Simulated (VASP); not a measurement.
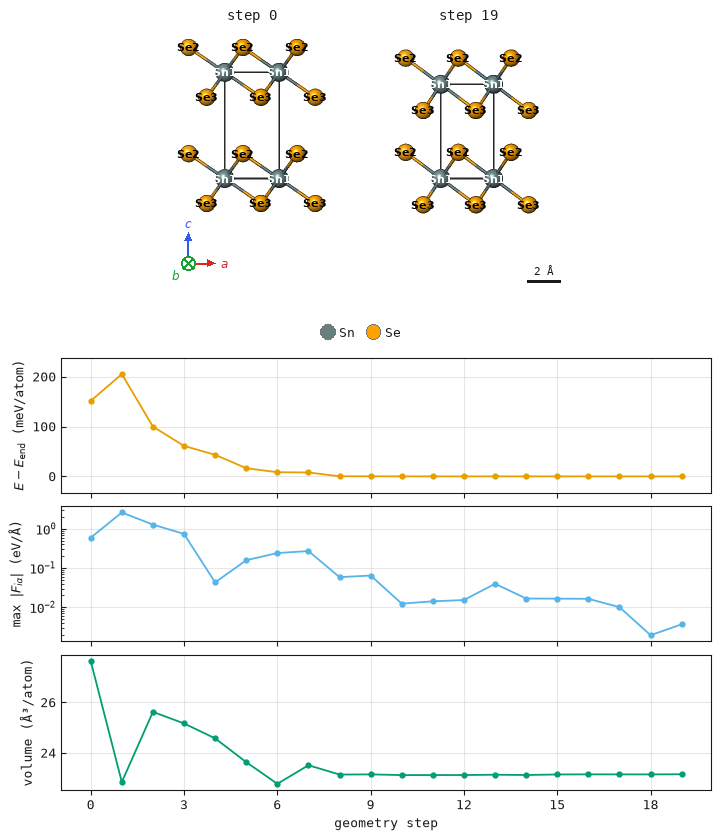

First and last geometry of a relaxation of solid SnSe2 (set up in P-3m1), with the history of the run. The picture is a ball-and-stick view of the cell of the calculation, seen along the b axis.

The run lets cell and atoms move.

These are results of Kohn-Sham DFT of a periodic cell, PBEsol with D3(BJ), VASP PAW PBE potentials, recommended in VASP 6.6.1, not measurements.

Input
```
ALGO     = Normal         # electronic algorithm
EDIFF    = 1E-6           # SCF threshold, eV
EDIFFG   = -0.01          # ionic threshold
ENCUT    = 200            # plane-wave cutoff, eV
GGA      = PS             # functional
IBRION   = 2              # ionic algorithm
ISIF     = 3              # what is computed and relaxed
ISMEAR   = 0              # smearing method
IVDW     = 12             # dispersion correction
LASPH    = True           # aspherical terms in the spheres
LCHARG   = False          # write CHGCAR
LREAL    = False          # projectors in reciprocal space
LWAVE    = False          # write WAVECAR
NELM     = 100            # most SCF steps
NSW      = 40             # ionic steps
PREC     = Accurate       # precision mode
SIGMA    = 0.02           # smearing width, eV
```

Launched with:
```bash
cat potpaw_PBE.64/Sn_d/POTCAR potpaw_PBE.64/Se/POTCAR > POTCAR
mpirun -np 1 vasp_std > vasp.out
```

Q: Did the run converge, and what did it change?

A: It converged. The largest moves relative to the cell, 0.25 Å, are those of Se2 and Se3. Se2 goes along +c. Sn stays in place. Cell: a = b 3.837 → 3.728 Å (−2.8 %), c 6.504 → 5.772 Å (−11.2 %). Volume −16.2 %. Some distances before and after: Se2–Se3 4.101 → 3.346 Å, Sn1–Se2 2.690 → 2.685 Å. Among the angles between lasting bonds that change: Se2–Sn1–Se2 91.0° → 87.9°, Sn1–Se2–Sn1 91.0° → 87.9°, Se2–Sn1–Se3 89.0° → 92.1°. The space group stays P-3m1 (No. 164). The energy falls by 151 meV per atom in 19 geometry steps. Largest force component: 0.6 eV/Å at the start, 0.0037 eV/Å at the end. The pressure goes from −7.39 to 0.02 GPa. At step 1 the optimiser overshot: the energy rose above the start, and the next steps came back. The volume changes by over a tenth within one run on a fixed set of plane waves, so the end point should be relaxed again from the new cell.

The PBEsol+D3(BJ) cell relaxation behind this (3 atoms in its input) took 97 s of wall time on one MPI rank of Intel Xeon 6975P-C (Granite Rapids). The host was shared with other jobs.

A closer look at the VASP input:

There is a fault in the input of the VASP run above. ENCUT = 200 eV lies below the default cutoff (ENMAX) of the Sn_d potential. An incomplete basis shows most in the stress, where it acts as a false pressure (Pulay stress), and so also in a relaxed cell. The usual choice for stresses is about 1.3 times the largest ENMAX.

The run was repeated with this line in the INCAR, all else as before:

```
ENCUT = 320
```

|  | first run | second run |
| --- | --- | --- |
| relaxed volume per atom (Å³) | 23.15 | 23.86 |
| relaxed length of the first cell vector (Å) | 3.728 | 3.788 |
| relaxed length of the third cell vector (Å) | 5.772 | 5.760 |

With the change the relaxed volume per atom grows by 0.71 Å³ (3.1 %). As far as this setting goes, the second run's values are the better ones. But the second run ends far from its input cell, whose plane waves it kept, so it should be relaxed again from there. The other settings and the input cell are as before, and weren't tested.

Both runs used VASP 6.6.1, the later one in a build with local bug fixes that don't change this comparison. The second took 227 s on one core of an Intel Xeon 6975P-C, on a shared host.
